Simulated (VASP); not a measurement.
## Ga₂PN: geometry relaxation (part 2 of 5)

Continued. System: Ga₂PN (P1, 8 atoms in the cell). Method: Kohn-Sham DFT of a periodic cell, PBE, VASP PAW PBE potentials, recommended, no spin polarisation (VASP 6.6.1); cutoff 520 eV, 6×6×3 k-mesh, Gaussian smearing of 0.15 eV. The structure was built on a prototype by a generator; it need not be a known phase.

Geometry of the input (Å; fractional positions):
```
3.5601  0.0302  -0.0058
0.0302  3.5088  0.0066
-0.0161  0.0180  9.9650
Ga 0.9750  0.0317  0.3062
Ga 0.9866  0.9432  0.7013
Ga 0.4820  0.4682  0.4882
Ga 0.4676  0.4865  0.9828
P  0.9810  0.4622  0.8561
P  0.4811  0.0145  0.1608
N  0.9846  0.4965  0.3927
N  0.5046  0.0571  0.5878
```

OSZICAR, continued
```
RMM:   6    -0.410161123585E+02    0.41814E-05   -0.15544E-04  5521   0.103E-01    0.180E-02
RMM:   7    -0.410161075465E+02    0.48120E-05   -0.30145E-05  3107   0.439E-02
  17 F= -.41016108E+02 E0= -.41015744E+02  d E =-.154667E-02
       N       E                     dE             d eps       ncg     rms          rms(c)
DAV:   1    -0.410155292259E+02    0.58313E-03   -0.18680E+00  5454   0.790E+00    0.511E-01
RMM:   2    -0.410163001146E+02   -0.77089E-03   -0.62205E-02  6442   0.216E+00    0.255E-01
RMM:   3    -0.410169137016E+02   -0.61359E-03   -0.25761E-02  6992   0.106E+00    0.739E-02
RMM:   4    -0.410172934887E+02   -0.37979E-03   -0.52590E-03  6833   0.481E-01    0.718E-02
RMM:   5    -0.410173856111E+02   -0.92122E-04   -0.11661E-03  7395   0.206E-01    0.596E-02
RMM:   6    -0.410173810838E+02    0.45273E-05   -0.21140E-04  5768   0.114E-01    0.208E-02
RMM:   7    -0.410173729205E+02    0.81633E-05   -0.71245E-05  4636   0.604E-02
  18 F= -.41017373E+02 E0= -.41017113E+02  d E =-.126537E-02
       N       E                     dE             d eps       ncg     rms          rms(c)
DAV:   1    -0.410173744596E+02    0.66243E-05   -0.17868E-01  5570   0.250E+00    0.157E-01
RMM:   2    -0.410174563598E+02   -0.81900E-04   -0.59196E-03  6480   0.659E-01    0.798E-02
RMM:   3    -0.410174767704E+02   -0.20411E-04   -0.21696E-03  6930   0.315E-01    0.203E-02
RMM:   4    -0.410175100816E+02   -0.33311E-04   -0.49543E-04  6469   0.146E-01    0.194E-02
RMM:   5    -0.410175171714E+02   -0.70898E-05   -0.97847E-05  4478   0.643E-02
  19 F= -.41017517E+02 E0= -.41017228E+02  d E =-.140962E-02
       N       E                     dE             d eps       ncg     rms          rms(c)
DAV:   1    -0.410174946460E+02    0.15436E-04   -0.21026E-02  6104   0.851E-01    0.508E-02
RMM:   2    -0.410175064791E+02   -0.11833E-04   -0.65504E-04  6215   0.225E-01    0.253E-02
RMM:   3    -0.410175167909E+02   -0.10312E-04   -0.29611E-04  6122   0.115E-01    0.753E-03
RMM:   4    -0.410175202221E+02   -0.34312E-05   -0.55841E-05  3762   0.557E-02
  20 F= -.41017520E+02 E0= -.41017242E+02  d E =-.141268E-02
       N       E                     dE             d eps       ncg     rms          rms(c)
DAV:   1    -0.410175222177E+02   -0.54268E-05   -0.70938E-03  5608   0.500E-01    0.324E-02
RMM:   2    -0.410175258858E+02   -0.36681E-05   -0.24807E-04  6134   0.140E-01    0.160E-02
RMM:   3    -0.410175287392E+02   -0.28534E-05   -0.10294E-04  4462   0.710E-02    0.379E-03
RMM:   4    -0.410175299108E+02   -0.11716E-05   -0.21300E-05  2947   0.388E-02
  21 F= -.41017530E+02 E0= -.41017246E+02  d E =-.142236E-02
       N       E                     dE             d eps       ncg     rms          rms(c)
DAV:   1    -0.410175246609E+02    0.40784E-05   -0.26382E-03  5517   0.305E-01    0.200E-02
RMM:   2    -0.410175255315E+02   -0.87060E-06   -0.91386E-05  5452   0.837E-02
  22 F= -.41017526E+02 E0= -.41017244E+02  d E =-.141798E-02
       N       E                     dE             d eps       ncg     rms          rms(c)
DAV:   1    -0.410175288266E+02   -0.41657E-05   -0.99374E-04  5483   0.200E-01    0.126E-02
RMM:   2    -0.410175294753E+02   -0.64877E-06   -0.44446E-05  4104   0.608E-02
  23 F= -.41017529E+02 E0= -.41017247E+02  d E =-.142193E-02
       N       E                     dE             d eps       ncg     rms          rms(c)
DAV:   1    -0.410187204565E+02   -0.11916E-02   -0.20173E-01  4990   0.275E+00    0.248E-01
RMM:   2    -0.410184394402E+02    0.28102E-03   -0.96106E-03  6154   0.869E-01    0.129E-01
RMM:   3    -0.410182609950E+02    0.17845E-03   -0.32462E-03  6680   0.388E-01    0.372E-02
RMM:   4    -0.410183052214E+02   -0.44226E-04   -0.75784E-04  6641   0.183E-01    0.241E-02
RMM:   5    -0.410183161906E+02   -0.10969E-04   -0.14643E-04  5675   0.789E-02    0.156E-02
RMM:   6    -0.410183176828E+02   -0.14922E-05   -0.24956E-05  3206   0.419E-02
  24 F= -.41018318E+02 E0= -.41018045E+02  d E =-.788207E-03
       N       E                     dE             d eps       ncg     rms          rms(c)
DAV:   1    -0.410184566510E+02   -0.14046E-03   -0.45311E-02  5457   0.130E+00    0.116E-01
RMM:   2    -0.410183823269E+02    0.74324E-04   -0.20244E-03  6111   0.396E-01    0.606E-02
RMM:   3    -0.410183433518E+02    0.38975E-04   -0.74041E-04  6672   0.184E-01    0.174E-02
RMM:   4    -0.410183537505E+02   -0.10399E-04   -0.17270E-04  6155   0.881E-02    0.116E-02
RMM:   5    -0.410183557607E+02   -0.20102E-05   -0.29679E-05  3203   0.404E-02
  25 F= -.41018356E+02 E0= -.41018089E+02  d E =-.826285E-03
       N       E                     dE             d eps       ncg     rms          rms(c)
DAV:   1    -0.410183837256E+02   -0.29975E-04   -0.88957E-03  5159   0.575E-01    0.511E-02
RMM:   2    -0.410183738590E+02    0.98666E-05   -0.41818E-04  6108   0.181E-01    0.266E-02
RMM:   3    -0.410183658242E+02    0.80348E-05   -0.13674E-04  5600   0.798E-02    0.741E-03
RMM:   4    -0.410183660166E+02   -0.19245E-06   -0.25604E-05  3060   0.418E-02
  26 F= -.41018366E+02 E0= -.41018097E+02  d E =-.836541E-03
       N       E                     dE             d eps       ncg     rms          rms(c)
DAV:   1    -0.410184185950E+02   -0.52771E-04   -0.20152E-01  4971   0.251E+00    0.110E-01
RMM:   2    -0.410187158499E+02   -0.29725E-03   -0.44976E-03  6340   0.566E-01    0.573E-02
RMM:   3    -0.410188316677E+02   -0.11582E-03   -0.18109E-03  7318   0.267E-01    0.212E-02
RMM:   4    -0.410188521272E+02   -0.20459E-04   -0.23762E-04  6441   0.991E-02    0.112E-02
RMM:   5    -0.410188537575E+02   -0.16303E-05   -0.40253E-05  3639   0.505E-02
  27 F= -.41018854E+02 E0= -.41018585E+02  d E =-.487741E-03
       N       E                     dE             d eps       ncg     rms          rms(c)
DAV:   1    -0.410188828836E+02   -0.30756E-04   -0.21538E-02  5511   0.819E-01    0.355E-02
RMM:   2    -0.410189155359E+02   -0.32652E-04   -0.48645E-04  6216   0.183E-01    0.187E-02
RMM:   3    -0.410189281704E+02   -0.12634E-04   -0.20104E-04  5634   0.896E-02    0.685E-03
RMM:   4    -0.410189301227E+02   -0.19523E-05   -0.26722E-05  3204   0.445E-02
  28 F= -.41018930E+02 E0= -.41018662E+02  d E =-.564106E-03
       N       E                     dE             d eps       ncg     rms          rms(c)
DAV:   1    -0.410188059283E+02    0.12224E-03   -0.85191E-02  4974   0.163E+00    0.708E-02
RMM:   2    -0.410189320205E+02   -0.12609E-03   -0.18984E-03  6350   0.368E-01    0.368E-02
RMM:   3    -0.410189815217E+02   -0.49501E-04   -0.76362E-04  7214   0.175E-01    0.139E-02
RMM:   4    -0.410189896682E+02   -0.81465E-05   -0.10078E-04  4864   0.666E-02    0.677E-03
RMM:   5    -0.410189903411E+02   -0.67289E-06   -0.17658E-05  2932   0.385E-02
  29 F= -.41018990E+02 E0= -.41018722E+02  d E =-.624324E-03
       N       E                     dE             d eps       ncg     rms          rms(c)
DAV:   1    -0.410188878764E+02    0.10179E-03   -0.40129E-02  4983   0.112E+00    0.494E-02
RMM:   2    -0.410189486401E+02   -0.60764E-04   -0.91540E-04  6329   0.254E-01    0.258E-02
RMM:   3    -0.410189701098E+02   -0.21470E-04   -0.35129E-04  6732   0.118E-01    0.935E-03
RMM:   4    -0.410189731779E+02   -0.30681E-05   -0.43360E-05  3487   0.482E-02
  30 F= -.41018973E+02 E0= -.41018705E+02  d E =-.607161E-03
       N       E                     dE             d eps       ncg     rms          rms(c)
DAV:   1    -0.410189764876E+02   -0.63778E-05   -0.10633E-02  5079   0.580E-01    0.258E-02
RMM:   2    -0.410189953796E+02   -0.18892E-04   -0.27215E-04  6233   0.133E-01    0.135E-02
RMM:   3    -0.410189998447E+02   -0.44651E-05   -0.85488E-05  4440   0.610E-02
  31 F= -.41019000E+02 E0= -.41018731E+02  d E =-.633828E-03
       N       E                     dE             d eps       ncg     rms          rms(c)
DAV:   1    -0.410189764910E+02    0.18889E-04   -0.25982E-03  5100   0.287E-01    0.128E-02
RMM:   2    -0.410189814530E+02   -0.49620E-05   -0.68079E-05  5198   0.659E-02
  32 F= -.41018981E+02 E0= -.41018713E+02  d E =-.615436E-03
       N       E                     dE             d eps       ncg     rms          rms(c)
DAV:   1    -0.410189835871E+02   -0.70960E-05   -0.87126E-04  5390   0.167E-01    0.648E-03
RMM:   2    -0.410189853824E+02   -0.17954E-05   -0.23086E-05  3072   0.389E-02
  33 F= -.41018985E+02 E0= -.41018717E+02  d E =-.619366E-03
       N       E                     dE             d eps       ncg     rms          rms(c)
DAV:   1    -0.410190467886E+02   -0.63202E-04   -0.77661E-02  4939   0.166E+00    0.113E-01
RMM:   2    -0.410190995393E+02   -0.52751E-04   -0.28625E-03  6288   0.466E-01    0.579E-02
RMM:   3    -0.410191198918E+02   -0.20352E-04   -0.10486E-03  6711   0.223E-01    0.176E-02
RMM:   4    -0.410191354781E+02   -0.15586E-04   -0.24782E-04  6407   0.105E-01    0.131E-02
RMM:   5    -0.410191379763E+02   -0.24982E-05   -0.45645E-05  3542   0.469E-02
  34 F= -.41019138E+02 E0= -.41018889E+02  d E =-.152594E-03
```

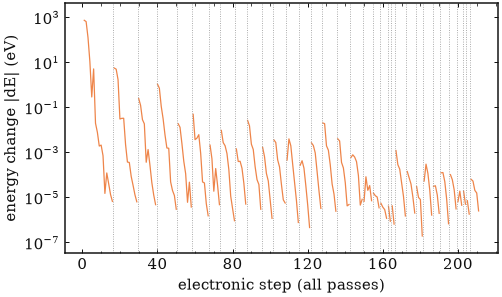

Convergence of the self-consistent field: energy change |dE| against the electronic step. Each stretch between dotted lines is the SCF of one geometry step of a relaxation. The 34 ionic steps take 2 to 16 electronic steps each. The density is held fixed in the first few steps, and dE rises again when its update begins.

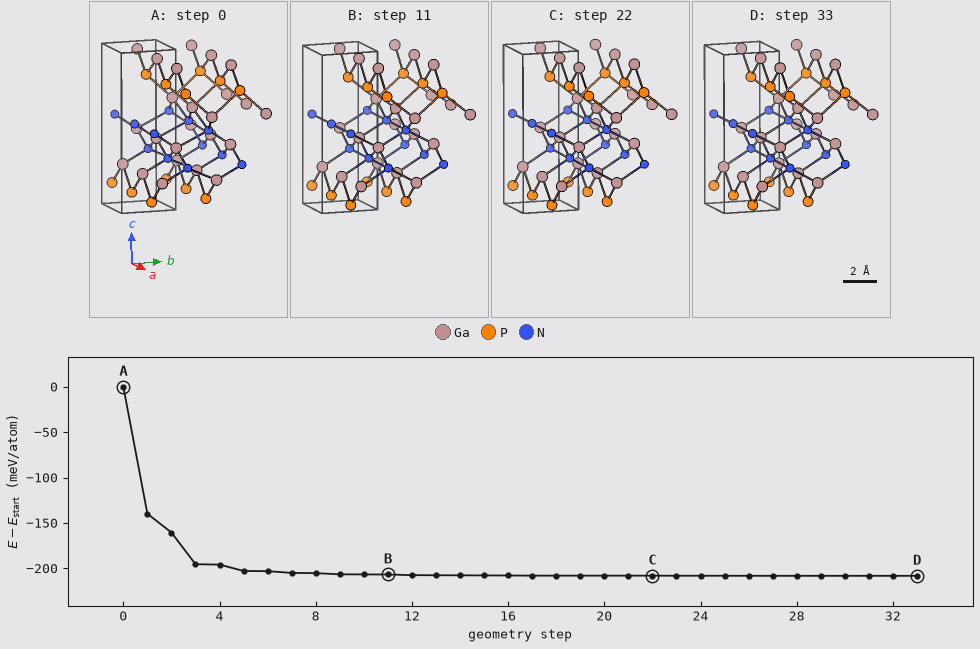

Frames of the relaxation (ball-and-stick view of the cell of the calculation, repeated 3 × 2 × 1, seen slightly off an axis) above the curves, on which the letters mark them (steps are counted from 0).

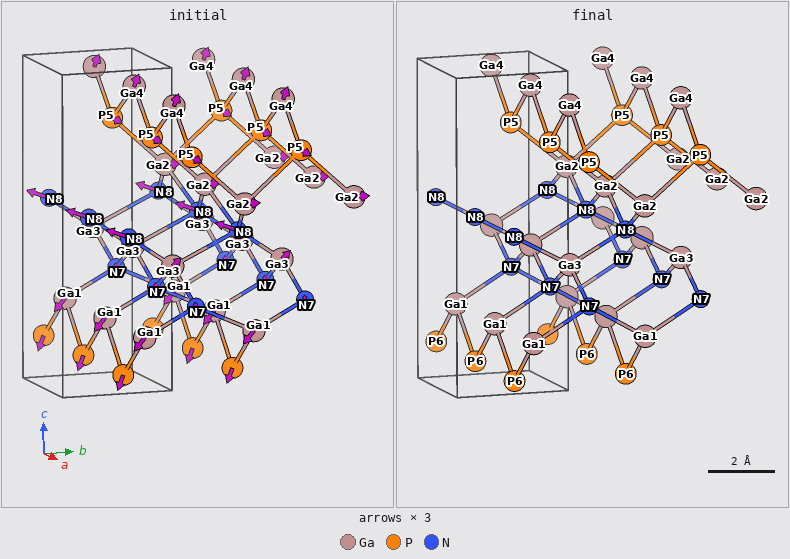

Before (left) and after (right) the relaxation, at one scale (ball-and-stick view of the cell of the calculation, repeated 3 × 2 × 1, seen slightly off an axis). The pink arrows give the displacements (without the part carried along by the change of the cell), magnified 3 times. N8 moves most relative to the cell: 0.25 Å. By element the largest moves are N 0.25 Å, Ga 0.19 Å, P 0.17 Å. The drawn cell changes as follows: a 3.560 → 3.586 Å (+0.7 %), b 3.509 → 3.587 Å (+2.2 %), c 9.965 → 9.865 Å (−1.0 %), α 89.8° → 90.0°, β 90.2° → 90.0°, γ 89.0° → 90.0°; the volume changes by +1.9 %. Among the contacts that change: Ga3–N8 1.749 → 2.042 Å, Ga4–P6 2.570 → 2.308 Å, Ga1–N7 1.848 → 2.071 Å, Ga4–P5 2.143 → 2.308 Å. Among the angles that change: Ga2–N8–Ga3 119.2° → 103.9°, Ga2–N8–Ga3 91.1° → 103.9°, P6–Ga4–P6 89.3° → 101.9°. The space group (tolerance 0.01 Å) goes from P1 (No. 1) to C2 (No. 5). After 33 geometry steps the energy has fallen by 208 meV per atom. The largest force component goes from 4.6 to 0.013 eV/Å. (Atoms are counted from 1 in the order of the input.)

Parts of OUTCAR
```
EDIFF = 1E-5
   EDIFFG = -0.03
   ENCUT = 520
   GGA = PE
   IBRION = 2
   ISIF = 3
   ISMEAR = 0
   ISYM = 0
   LASPH = True
   LREAL = Auto
   NELM = 80
   NSW = 110
   PREC = Normal

 ion  position               nearest neighbor table
   1  0.975  0.032  0.306-   7 1.85   7 2.06   6 2.28   6 2.32
   2  0.987  0.943  0.701-   8 2.08   8 2.21   5 2.28   5 2.39
   3  0.482  0.468  0.488-   8 1.75   7 2.01   7 2.03   8 2.30
   4  0.468  0.487  0.983-   5 2.14   5 2.23   6 2.42   6 2.57
   5  0.981  0.462  0.856-   4 2.14   4 2.23   2 2.28   2 2.39
   6  0.481  0.014  0.161-   1 2.28   1 2.32   4 2.42   4 2.57
   7  0.985  0.497  0.393-   1 1.85   3 2.01   3 2.03   1 2.06
   8  0.505  0.057  0.588-   3 1.75   2 2.08   2 2.21   3 2.30

IMPORTANT INFORMATION: All symmetrisations will be switched off!
NOSYMM: (Re-)initialisation of all symmetry stuff for point group C_1.

----------------------------------------------------------------------------------------

                                     Primitive cell

  volume of cell :     124.4687

  direct lattice vectors                    reciprocal lattice vectors
     3.560129690  0.030197800 -0.005847260     0.280909911 -0.002418483  0.000458341
     0.030197800  3.508754640  0.006551570    -0.002418483  0.285023190 -0.000519998
    -0.016103780  0.018043490  9.964960660     0.000166423 -0.000188811  0.100352236

  length of vectors
     3.560262562  3.508890701  9.964990008     0.280920695  0.285033925  0.100352552

  position of ions in fractional coordinates (direct lattice)
     0.974976460  0.031735470  0.306240610
     0.986602770  0.943220750  0.701316420
     0.481982110  0.468249780  0.488230170
     0.467603750  0.486514500  0.982778820
     0.980992940  0.462222830  0.856112980
     0.481101000  0.014472460  0.160778060
     0.984632490  0.496516770  0.392705750
     0.504574210  0.057058370  0.587811180

  ion indices of the primitive-cell ions
   primitive index   ion index
                 1           1
                 2           2
                 3           3
                 4           4
                 5           5
                 6           6
                 7           7
                 8           8

----------------------------------------------------------------------------------------

 KPOINTS: k-points

Automatic generation of k-mesh.
 Grid dimensions read from file:
 generate k-points for:    6    6    3

 Generating k-lattice:

  Cartesian coordinates                     Fractional coordinates (reciprocal lattice)
     0.046818318 -0.000403081  0.000076390     0.166666667 -0.000000000  0.000000000
    -0.000403081  0.047503865 -0.000086666    -0.000000000  0.166666667  0.000000000
     0.000055474 -0.000062937  0.033450745     0.000000000 -0.000000000  0.333333333

  Length of vectors
     0.046820116  0.047505654  0.033450851

  Shift w.r.t. Gamma in fractional coordinates (k-lattice)
     0.000000000  0.000000000  0.000000000

 Subroutine IBZKPT returns following result:
 ===========================================

 Found     56 irreducible k-points:

 Following reciprocal coordinates:
            Coordinates               Weight
  0.000000  0.000000  0.000000      1.000000
  0.166667  0.000000 -0.000000      2.000000
  0.333333 -0.000000  0.000000      2.000000
  0.500000 -0.000000  0.000000      1.000000
 -0.000000  0.166667  0.000000      2.000000
  0.166667  0.166667 -0.000000      2.000000
  0.333333  0.166667  0.000000      2.000000
  0.500000  0.166667 -0.000000      2.000000
 -0.333333  0.166667  0.000000      2.000000
 -0.166667  0.166667  0.000000      2.000000
  0.000000  0.333333  0.000000      2.000000
  0.166667  0.333333 -0.000000      2.000000
  0.333333  0.333333  0.000000      2.000000
  0.500000  0.333333 -0.000000      2.000000
 -0.333333  0.333333  0.000000      2.000000
 -0.166667  0.333333  0.000000      2.000000
  0.000000  0.500000  0.000000      1.000000
  0.166667  0.500000  0.000000      2.000000
  0.333333  0.500000 -0.000000      2.000000
  0.500000  0.500000  0.000000      1.000000
 -0.000000  0.000000  0.333333      2.000000
  0.166667 -0.000000  0.333333      2.000000
  0.333333 -0.000000  0.333333      2.000000
  0.500000 -0.000000  0.333333      2.000000
 [... further k-points ...]
```

(Continued in part 3 of 5.)

Run time: the PBE cell relaxation behind this (8 atoms in its input) took 12 min (wall time) on 4 MPI ranks of Intel Xeon Platinum 8259CL (Skylake/Cascade Lake). The command was `mpirun -np 4 vasp_std > vasp.out`. The host was shared with other jobs.

A closer look at the VASP input:

There is a warning in the output of the VASP run above:

```
You have a (more or less) 'small supercell' and for smaller cells
it is recommended to use the reciprocal-space projection scheme!
The real-space optimization is not efficient for small cells and it
is also less accurate ...
Therefore, set LREAL=.FALSE. in the INCAR file.
```

LREAL = Auto evaluates the projectors on a real-space grid. That approximation is meant to save time in large cells, and LREAL = .FALSE. avoids its error.

So the calculation was run again with this line in the INCAR, and nothing else changed:

```
LREAL = .FALSE.
```

The warning no longer appears.

|  | first run | second run |
| --- | --- | --- |
| energy per atom, σ → 0 (eV) | -5.1274 | -5.1277 |
| relaxed length of the first cell vector (Å) | 3.586 | 3.586 |
| relaxed length of the second cell vector (Å) | 3.587 | 3.586 |
| relaxed length of the third cell vector (Å) | 9.865 | 9.866 |

Here the values hardly move, which could only be known by checking. The table's cell vectors are those of the input file, which needn't be the axes named or drawn above.

Both runs used VASP 6.6.1, the later one in a build with local bug fixes. The second took 14 min on one core of an Intel Xeon 6975P-C, on a shared host.
